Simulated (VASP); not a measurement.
## Geometry relaxation, with input and output: Be$_{3}$CdO$_{4}$ (part 3 of 4)

Be$_{3}$CdO$_{4}$ (8 atoms in the cell); Kohn-Sham DFT of a periodic cell, PBE, VASP PAW PBE potentials, recommended, no spin polarisation (VASP 6.6.1); cutoff 520 eV, 6×6×2 k-mesh, Gaussian smearing of 0.05 eV. The structure was built on a prototype by a generator; it need not be a known phase.

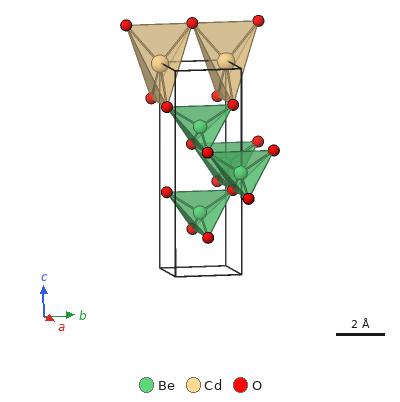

**Figure 1.** The geometry at step 8, counting from 0 (polyhedral view of the cell of the calculation, seen slightly off an axis; polyhedra are completed across the faces of the cell).

### Parts of OUTCAR, continued
```
 -----------------------------------------------------------------------------------
      1.43961      1.40484      6.12182         0.015406      0.006649      0.008296
      0.00661      2.83884      4.30772        -0.003683      0.000110      0.012806
      1.43342      1.40796      2.48683         0.008579      0.014729     -0.007839
      0.02207      2.86633      8.66584        -0.008021     -0.019039     -0.022372
      0.00808      1.40779      5.21215        -0.010513     -0.007745     -0.012377
      1.44380      2.83555      7.00417        -0.009244      0.002764      0.001908
      1.43576      2.83873      3.40035        -0.000941      0.003026      0.009409
      0.00098      1.41413      1.60711         0.008418     -0.000493      0.010170
 -----------------------------------------------------------------------------------
    total drift:                               -0.011321      0.009911     -0.015973

  FREE ENERGIE OF THE ION-ELECTRON SYSTEM (eV)
  ---------------------------------------------------
  free  energy   TOTEN  =       -49.1376324108 eV

  energy  without entropy=      -49.1376324108  energy(sigma->0) =      -49.13763241

--------------------------------------- Ionic step       16  -------------------------------------------

 number of electron      41.9999992 magnetization

 Free energy of the ion-electron system (eV)
  ---------------------------------------------------
  ext. energy  EPLUGINS =         0.00000000
  ---------------------------------------------------
  free energy    TOTEN  =       -49.13772286 eV

  energy without entropy =      -49.13772286  energy(sigma->0) =      -49.13772286

 E-fermi :   3.2022     XC(G=0): -11.1191

 val. band max:        2.9085850851   @ k =   0.0000   0.0000   0.0000
 cond. band min:       4.6723627019   @ k =   0.0000   0.0000   0.0000
 fundamental gap:      1.7637776169
 Fermi energy:         3.2022236121

 k-point     1 :       0.0000    0.0000    0.0000
  band No.  band energies     occupation
      1     -15.5169      2.00000
      2     -14.8928      2.00000
      3     -14.3458      2.00000
      4     -13.5780      2.00000
      5      -5.7122      2.00000
      6      -5.0823      2.00000
      7      -4.1963      2.00000
      8      -4.1958      2.00000
      9      -3.8449      2.00000
     10      -2.2752      2.00000
     11      -0.4292      2.00000
     12      -0.2656      2.00000
     13      -0.1872      2.00000
     14      -0.1837      2.00000
     15       0.7740      2.00000
     16       0.7802      2.00000
     17       1.6326      2.00000
     18       1.6336      2.00000
     19       2.0299      2.00000
     20       2.9071      2.00000
     21       2.9086      2.00000
     22       4.6724      0.00000
     23       9.2086      0.00000
     24      10.0823      0.00000
     25      10.3394      0.00000
     26      12.3393      0.00000

 k-point     2 :       0.1667   -0.0000    0.0000
  band No.  band energies     occupation
      1     -15.3221      2.00000
      2     -14.7561      2.00000
      3     -14.2571      2.00000
      4     -13.5990      2.00000
      5      -5.5526      2.00000
      6      -4.8218      2.00000
      7      -4.3987      2.00000
      8      -4.1623      2.00000
      9      -3.9932      2.00000
     10      -2.2302      2.00000
     11      -1.2957      2.00000
     12      -1.0174      2.00000
     13      -0.1072      2.00000
     14       0.0196      2.00000
     15       0.8679      2.00000
     16       0.8783      2.00000
     17       1.1575      2.00000
     18       1.6126      2.00000
     19       1.6591      2.00000
     20       2.5795      2.00000
     21       2.8908      2.00000
     22       5.2240      0.00000
     23       9.9270      0.00000
     24      10.8371      0.00000
     25      11.0209      0.00000
     26      12.8785      0.00000

 k-point     3 :       0.3333   -0.0000    0.0000
  band No.  band energies     occupation
      1     -14.8098      2.00000
      2     -14.4302      2.00000
      3     -14.1082      2.00000
      4     -13.7584      2.00000
      5      -5.3803      2.00000
      6      -4.7984      2.00000
      7      -4.2789      2.00000
      8      -4.1919      2.00000
      9      -4.0886      2.00000
     10      -2.6599      2.00000
     11      -2.2351      2.00000
     12      -1.2313      2.00000
     13      -0.9332      2.00000
     14      -0.2601      2.00000
     15       0.5500      2.00000
     16       1.0654      2.00000
     17       1.1448      2.00000
     18       1.5877      2.00000
     19       1.6903      2.00000
     20       2.1006      2.00000
     21       2.8570      2.00000
     22       5.9768      0.00000
     23       9.9167      0.00000
     24      11.9664      0.00000
     25      12.3515      0.00000
     26      12.5897      0.00000

 k-point     4 :       0.5000   -0.0000    0.0000
  band No.  band energies     occupation
      1     -14.2060      2.00000
      2     -14.2037      2.00000
      3     -14.1419      2.00000
      4     -14.1265      2.00000
      5      -5.3221      2.00000
      6      -4.9139      2.00000
      7      -4.4119      2.00000
      8      -4.1229      2.00000
      9      -4.0529      2.00000
     10      -2.9744      2.00000
     11      -2.5070      2.00000
     12      -1.4809      2.00000
     13      -1.2188      2.00000
     14       0.2512      2.00000
     15       0.3865      2.00000
     16       1.0587      2.00000
     17       1.2310      2.00000
     18       1.2388      2.00000
     19       1.8510      2.00000
     20       1.8882      2.00000
     21       2.8463      2.00000
     22       6.9190      0.00000
     23       7.8291      0.00000
     24      13.3279      0.00000
     25      13.7748      0.00000
     26      13.7909      0.00000

 k-point     5 :       0.0000    0.1667    0.0000
  band No.  band energies     occupation
      1     -15.3221      2.00000
      2     -14.7561      2.00000
      3     -14.2572      2.00000
      4     -13.5991      2.00000
      5      -5.5527      2.00000
      6      -4.8216      2.00000
      7      -4.3991      2.00000
      8      -4.1624      2.00000
      9      -3.9931      2.00000
     10      -2.2306      2.00000
     11      -1.2943      2.00000
     12      -1.0202      2.00000
     13      -0.1111      2.00000
     14       0.0232      2.00000
     15       0.8736      2.00000
     16       0.8778      2.00000
     17       1.1573      2.00000
     18       1.6133      2.00000
     19       1.6591      2.00000
     20       2.5796      2.00000
     21       2.8893      2.00000
     22       5.2237      0.00000
     23       9.9267      0.00000
     24      10.8419      0.00000
     25      11.0162      0.00000
     26      12.8774      0.00000

 [... the levels of 18 k-points are left out ...]

 k-point    24 :       0.5000   -0.0000    0.5000
  band No.  band energies     occupation
      1     -14.2083      2.00000
      2     -14.1951      2.00000
      3     -14.1378      2.00000
      4     -14.1371      2.00000
      5      -5.3253      2.00000
      6      -4.9563      2.00000
      7      -4.4119      2.00000
      8      -4.0622      2.00000
      9      -4.0432      2.00000
     10      -2.6245      2.00000
     11      -2.4555      2.00000
     12      -2.2146      2.00000
     13      -1.3439      2.00000
     14       0.7512      2.00000
     15       1.0570      2.00000
     16       1.0993      2.00000
     17       1.2315      2.00000
     18       1.2405      2.00000
     19       1.4157      2.00000
     20       1.5129      2.00000
     21       2.8455      2.00000
     22       6.9351      0.00000
     23       7.8551      0.00000
     24      13.3094      0.00000
     25      13.5514      0.00000
     26      13.8929      0.00000

 [... further k-points ...]

------------------------ aborting loop because EDIFF is reached ----------------------------------------

  FORCE on cell =-STRESS in cart. coord.  units (eV):
  Direction    XX          YY          ZZ          XY          YZ          ZX
  --------------------------------------------------------------------------------------
  -------------------------------------------------------------------------------------
  Total        0.0099286      0.0053032      0.0257738      0.0070860     -0.0035719      0.0044792
  in kB        0.2229556      0.1190875      0.5787730      0.1591219     -0.0802104      0.1005851
  external PRESSURE =       0.3069387 kB  Pullay stress =       0.0000000 kB

 VOLUME and BASIS-vectors are now :
 -----------------------------------------------------------------------------
  energy-cutoff  :      520.00
  volume of cell :       71.35
      direct lattice vectors                 reciprocal lattice vectors
     2.861454445 -0.000055003 -0.004007011     0.349473350  0.000103794  0.000515505
    -0.000855113  2.861519620  0.003548268     0.000006140  0.349465180 -0.000412354
    -0.012856447  0.010281928  8.713627695     0.000160705 -0.000142258  0.114763169

 POSITION                                       TOTAL-FORCE (eV/Angst)
 -----------------------------------------------------------------------------------
      1.44105      1.40442      6.12123         0.003483      0.002957     -0.000563
      0.00707      2.83886      4.30785        -0.001712     -0.003390      0.000125
      1.43397      1.40933      2.48661         0.010633      0.005403     -0.005493
      0.02241      2.86296      8.66335        -0.006221     -0.004276      0.000456
      0.00823      1.40697      5.21164        -0.002400      0.000428     -0.011297
      1.44381      2.83444      7.00236        -0.003606      0.005138      0.006411
      1.43631      2.83949      3.40002        -0.002380     -0.004975      0.013207
      0.00228      1.41335      1.60700         0.002202     -0.001284     -0.002846
 -----------------------------------------------------------------------------------
    total drift:                               -0.009005      0.014739     -0.018241

  FREE ENERGIE OF THE ION-ELECTRON SYSTEM (eV)
  ---------------------------------------------------
  free  energy   TOTEN  =       -49.1377228619 eV

  energy  without entropy=      -49.1377228619  energy(sigma->0) =      -49.13772286

 reached required accuracy - stopping structural energy minimisation
```

### CONTCAR
```
Be3CdO4
   1.00000000000000
     2.8614544449748149   -0.0000550033218881   -0.0040070105335002
    -0.0008551125597181    2.8615196200995112    0.0035482675223361
    -0.0128564474948244    0.0102819280759223    8.7136276954754148
  Be              Cd              O
     3     1     4
Direct
     0.5069113133487027    0.4882812110515530    0.7025232652382364
     0.0049846442491620    0.9903059612909921    0.4939792735924775
     0.5025640513969114    0.4914945330613610    0.2854013094162097
     0.0125936617657112    0.9969334925637873    0.9938294853426544
     0.0057079276587052    0.4895371057458940    0.5979053094143874
     0.5084771850687015    0.9876604554598923    0.8034423687548616
     0.5039983166091008    0.9909109298703725    0.3900239624048651
     0.0017720599030070    0.4932538809561428    0.1842234958363013

  0.00000000E+00  0.00000000E+00  0.00000000E+00
  0.00000000E+00  0.00000000E+00  0.00000000E+00
  0.00000000E+00  0.00000000E+00  0.00000000E+00
  0.00000000E+00  0.00000000E+00  0.00000000E+00
  0.00000000E+00  0.00000000E+00  0.00000000E+00
  0.00000000E+00  0.00000000E+00  0.00000000E+00
  0.00000000E+00  0.00000000E+00  0.00000000E+00
  0.00000000E+00  0.00000000E+00  0.00000000E+00
```

### Trajectory as extended XYZ (Å, eV, eV/Å), 11 of the 16 frames kept, from step=0 to step=15
```
8
Lattice="2.9045 0.0498 0.0046 0.0498 2.8473 -0.0289 0.0142 -0.0882 8.6962" Properties=species:S:1:pos:R:3:forces:R:3 step=0 energy=-48.18252
Be    1.5195    1.3855    6.1967   -0.1589  -0.4377  -2.1610
Be    2.9606    2.8353    4.3513   -0.1406  -0.8786  -0.8982
Be    1.5146    1.4331    2.3876   -0.5425  -0.8551   0.9556
Cd    2.9124   -0.0226    8.5886    0.3788   0.0727   0.6490
O     2.8747    1.3625    5.2619    1.2128   0.2600  -0.5623
O     1.6763    2.7967    6.8275   -1.2551   0.2730   2.7777
O     1.4843    2.6337    3.3464    0.0796   2.3277   1.3156
O     2.9299    1.5173    1.6354    0.4259  -0.7620  -2.0763
8
Lattice="2.8911 0.0342 -0.0039 0.0335 2.8987 -0.0046 -0.0124 -0.0145 8.7424" Properties=species:S:1:pos:R:3:forces:R:3 step=2 energy=-48.97719
Be    1.4784    1.4338    6.1344    0.0200   0.0436   0.2802
Be    2.9113    2.8650    4.3471   -0.0167  -0.0260  -0.0990
Be    1.4667    1.4305    2.4534   -0.0628   0.0355   0.3633
Cd   -0.0006    0.0042    8.6605    0.3629   0.0142  -0.0215
O     2.8948    1.4285    5.2663    0.3560   0.0463  -0.4599
O     1.5384    0.0132    7.0206   -0.8252  -0.2594  -0.1350
O     1.4551    2.8151    3.4463    0.2328   0.5097  -0.5982
O     0.0324    1.4704    1.5529   -0.0670  -0.3639   0.6701
8
Lattice="2.8596 0.0204 -0.0003 0.0196 2.8702 -0.0024 -0.0015 -0.0078 8.7020" Properties=species:S:1:pos:R:3:forces:R:3 step=3 energy=-49.09421
Be    1.4634    1.4172    6.1109    0.0325   0.0151   0.1724
Be    2.8702    2.8208    4.3232    0.1186   0.1787  -0.2386
Be    1.4413    1.4088    2.4674    0.0444   0.0069   0.0932
Cd    0.0293    0.0116    8.6229    0.1123  -0.0615   0.2921
O     0.0269    1.3880    5.2219   -0.0329   0.0190  -0.0891
O     1.5041    2.8707    6.9960   -0.2886  -0.1958  -0.3705
O     1.4417    2.8199    3.4127    0.1294   0.1854  -0.2475
O     0.0264    1.4357    1.5678   -0.1157  -0.1478   0.3879
8
Lattice="2.8494 0.0160 0.0008 0.0151 2.8609 -0.0016 0.0021 -0.0056 8.6889" Properties=species:S:1:pos:R:3:forces:R:3 step=4 energy=-49.10187
Be    1.4585    1.4118    6.1032    0.0307   0.0024   0.1426
Be    2.8569    2.8065    4.3154    0.1670   0.2522  -0.2885
Be    1.4331    1.4017    2.4720    0.0808   0.0231  -0.0130
Cd    0.0390    0.0140    8.6107    0.0191  -0.0790   0.4230
O     0.0344    1.3860    5.2063   -0.1557   0.0039   0.0292
O     1.4821    2.8573    6.9895   -0.1053  -0.1741  -0.4706
O     1.4374    2.8214    3.4018    0.0934   0.0449  -0.1154
O     0.0244    1.4245    1.5727   -0.1299  -0.0735   0.2927
8
Lattice="2.8593 0.0077 -0.0005 0.0069 2.8567 0.0012 -0.0020 0.0029 8.7323" Properties=species:S:1:pos:R:3:forces:R:3 step=6 energy=-49.12706
Be    1.4581    1.4116    6.1415   -0.0211  -0.0406  -0.1120
Be    2.8641    2.8085    4.3228    0.1279   0.1888  -0.0300
Be    1.4352    1.3983    2.4898    0.0521   0.0474   0.0370
Cd    0.0405    0.0190    8.6739   -0.0432  -0.1000  -0.0784
O     0.0265    1.3900    5.2290   -0.1283   0.0459  -0.0722
O     1.4599    2.8451    7.0067    0.0388  -0.0864   0.2327
O     1.4397    2.8272    3.4104    0.0374  -0.0596  -0.0540
O     0.0134    1.4154    1.6005   -0.0635   0.0044   0.0770
8
Lattice="2.8611 0.0017 -0.0047 0.0009 2.8602 0.0037 -0.0148 0.0108 8.7377" Properties=species:S:1:pos:R:3:forces:R:3 step=8 energy=-49.13458
Be    1.4460    1.4130    6.1387   -0.0515  -0.0523   0.0000
Be    0.0034    2.8239    4.3220    0.0238   0.0627  -0.0571
Be    1.4338    1.4026    2.4944   -0.0041   0.0209  -0.0508
Cd    0.0263    0.0189    8.6796   -0.0288  -0.0643   0.1211
O     0.0067    1.3998    5.2272    0.0206   0.0449  -0.0122
O     1.4427    2.8429    7.0218    0.0329  -0.0300  -0.0136
O     1.4342    2.8297    3.4062    0.0071   0.0296   0.1079
O     0.0020    1.4165    1.6133   -0.0001  -0.0115  -0.0953
8
Lattice="2.8602 -0.0004 -0.0062 -0.0012 2.8585 0.0044 -0.0194 0.0128 8.7198" Properties=species:S:1:pos:R:3:forces:R:3 step=9 energy=-49.13662
Be    1.4382    1.4090    6.1242   -0.0264  -0.0266   0.0175
Be    0.0032    2.8308    4.3090   -0.0119   0.0125   0.0437
Be    1.4319    1.4033    2.4871   -0.0134   0.0132   0.0041
Cd    0.0199    0.0154    8.6684   -0.0060  -0.0448  -0.0625
O     0.0016    1.4035    5.2145    0.0415   0.0249  -0.0035
O     1.4378    2.8378    7.0094    0.0028  -0.0169  -0.0076
O     1.4315    2.8291    3.4032    0.0009   0.0491  -0.0246
O    -0.0016    1.4148    1.6080    0.0124  -0.0114   0.0328
8
Lattice="2.8603 -0.0003 -0.0060 -0.0011 2.8586 0.0043 -0.0190 0.0126 8.7213" Properties=species:S:1:pos:R:3:forces:R:3 step=10 energy=-49.13664
Be    1.4389    1.4093    6.1254   -0.0281  -0.0282   0.0168
Be    0.0032    2.8303    4.3100   -0.0084   0.0177   0.0361
Be    1.4320    1.4033    2.4877   -0.0121   0.0149   0.0008
Cd    0.0204    0.0156    8.6693   -0.0100  -0.0516  -0.0466
O     0.0020    1.4032    5.2156    0.0395   0.0284  -0.0046
O     1.4382    2.8382    7.0104    0.0063  -0.0193  -0.0053
O     1.4317    2.8291    3.4034    0.0015   0.0481  -0.0195
O    -0.0013    1.4150    1.6084    0.0113  -0.0100   0.0223
8
Lattice="2.8607 -0.0005 -0.0051 -0.0013 2.8615 0.0042 -0.0161 0.0121 8.7147" Properties=species:S:1:pos:R:3:forces:R:3 step=12 energy=-49.13742
Be    1.4373    1.4063    6.1220    0.0168   0.0031  -0.0131
Be    0.0054    2.8376    4.3078   -0.0066   0.0050   0.0000
Be    1.4323    1.4065    2.4856   -0.0010   0.0176   0.0217
Cd    0.0203    2.8699    8.6656   -0.0065  -0.0178   0.0150
O     0.0065    1.4082    5.2102   -0.0108  -0.0137   0.0447
O     1.4416    2.8372    7.0058   -0.0133  -0.0052  -0.0345
O     1.4336    2.8364    3.4011    0.0042   0.0199  -0.0146
O    -0.0005    1.4150    1.6081    0.0172  -0.0090  -0.0193
8
Lattice="2.8619 -0.0003 -0.0043 -0.0011 2.8621 0.0037 -0.0138 0.0106 8.7149" Properties=species:S:1:pos:R:3:forces:R:3 step=14 energy=-49.13763
Be    1.4396    1.4048    6.1218    0.0154   0.0066   0.0083
Be    0.0066    2.8388    4.3077   -0.0037   0.0001   0.0128
Be    1.4334    1.4080    2.4868    0.0086   0.0147  -0.0078
Cd    0.0221    2.8663    8.6658   -0.0080  -0.0190  -0.0224
O     0.0081    1.4078    5.2122   -0.0105  -0.0077  -0.0124
O     1.4438    2.8356    7.0042   -0.0092   0.0028   0.0019
O     1.4358    2.8387    3.4003   -0.0009   0.0030   0.0094
O     0.0010    1.4141    1.6071    0.0084  -0.0005   0.0102
8
Lattice="2.8615 -0.0001 -0.0040 -0.0009 2.8615 0.0035 -0.0129 0.0103 8.7136" Properties=species:S:1:pos:R:3:forces:R:3 step=15 energy=-49.13772
Be    1.4411    1.4044    6.1212    0.0035   0.0030  -0.0006
Be    0.0071    2.8389    4.3078   -0.0017  -0.0034   0.0001
Be    1.4340    1.4093    2.4866    0.0106   0.0054  -0.0055
Cd    0.0224    2.8630    8.6633   -0.0062  -0.0043   0.0005
O     0.0082    1.4070    5.2116   -0.0024   0.0004  -0.0113
O     1.4438    2.8344    7.0024   -0.0036   0.0051   0.0064
O     1.4363    2.8395    3.4000   -0.0024  -0.0050   0.0132
O     0.0023    1.4134    1.6070    0.0022  -0.0013  -0.0028
```

The run was set up as follows.

### INCAR
```
PREC     = Normal         # precision mode
ENCUT    = 520            # plane-wave cutoff, eV
EDIFF    = 1E-5           # SCF threshold, eV
ISMEAR   = 0              # smearing method
SIGMA    = 0.05           # smearing width, eV
LREAL    = Auto         
LASPH    = True           # aspherical terms in the spheres
NELM     = 80             # most SCF steps
ALGO     = Fast           # electronic algorithm
ISIF     = 3              # what is computed and relaxed
LWAVE    = False          # write WAVECAR
LCHARG   = False          # write CHGCAR
GGA      = PE             # functional
IBRION   = 2              # ionic algorithm
NSW      = 110            # ionic steps
EDIFFG   = -0.03          # ionic threshold
ISYM     = 0
```

### KPOINTS
```
regular mesh
0
Gamma
  6 6 2
```

### POSCAR
```
Be3CdO4
1.0
    2.9044796600      0.0498425600      0.0046491700
    0.0498425600      2.8473416500     -0.0289396500
    0.0141710900     -0.0882106500      8.6962450300
Be Cd O
3 1 4
Direct
    0.5110880100      0.4997575400      0.7139648400
    0.9998060800      0.9938600800      0.5031406900
    0.5114916100      0.5029028000      0.2759534700
    0.9978273200      0.0051776900      0.9871007600
    0.9785341800      0.4801782700      0.6061467000
    0.5561779000      0.9968790900      0.7881348700
    0.4932074500      0.9283593000      0.3876337600
    0.9988766100      0.5212628000      0.1892533800
```

Command:
```bash
cat potpaw_PBE.64/Be/POTCAR potpaw_PBE.64/Cd/POTCAR potpaw_PBE.64/O/POTCAR > POTCAR
mpirun -np 1 vasp_std > vasp.out
```

(Continued in part 4 of 4.)

Timing: the PBE cell relaxation behind this (8 atoms in its input) needed 2.9 min of wall time on one MPI rank of Intel Xeon Platinum 8488C (Sapphire Rapids). The host was shared, so the time is rough.

A closer look at the VASP input:

The output of the VASP run above holds a warning:

```
You have a (more or less) 'small supercell' and for smaller cells
it is recommended to use the reciprocal-space projection scheme!
The real-space optimization is not efficient for small cells and it
is also less accurate ...
Therefore, set LREAL=.FALSE. in the INCAR file.
```

LREAL = Auto evaluates the projectors on a real-space grid. That approximation is meant to save time in large cells, and LREAL = .FALSE. avoids its error.

The run was repeated with this line in the INCAR, all else as before:

```
LREAL = .FALSE.
```

The warning no longer appears.

|  | first run | second run |
| --- | --- | --- |
| energy per atom, σ → 0 (eV) | -6.1422 | -6.1420 |
| relaxed volume per atom (Å³) | 8.92 | 8.92 |
| relaxed length of the first cell vector (Å) | 2.861 | 2.861 |
| relaxed length of the second cell vector (Å) | 2.862 | 2.862 |
| relaxed length of the third cell vector (Å) | 8.714 | 8.716 |

Here the values hardly move, which could only be known by checking.

Both runs used VASP 6.6.1, the later one in a build with local bug fixes. The second took 132 s on one core of an Intel Xeon 6975P-C, on a shared host.
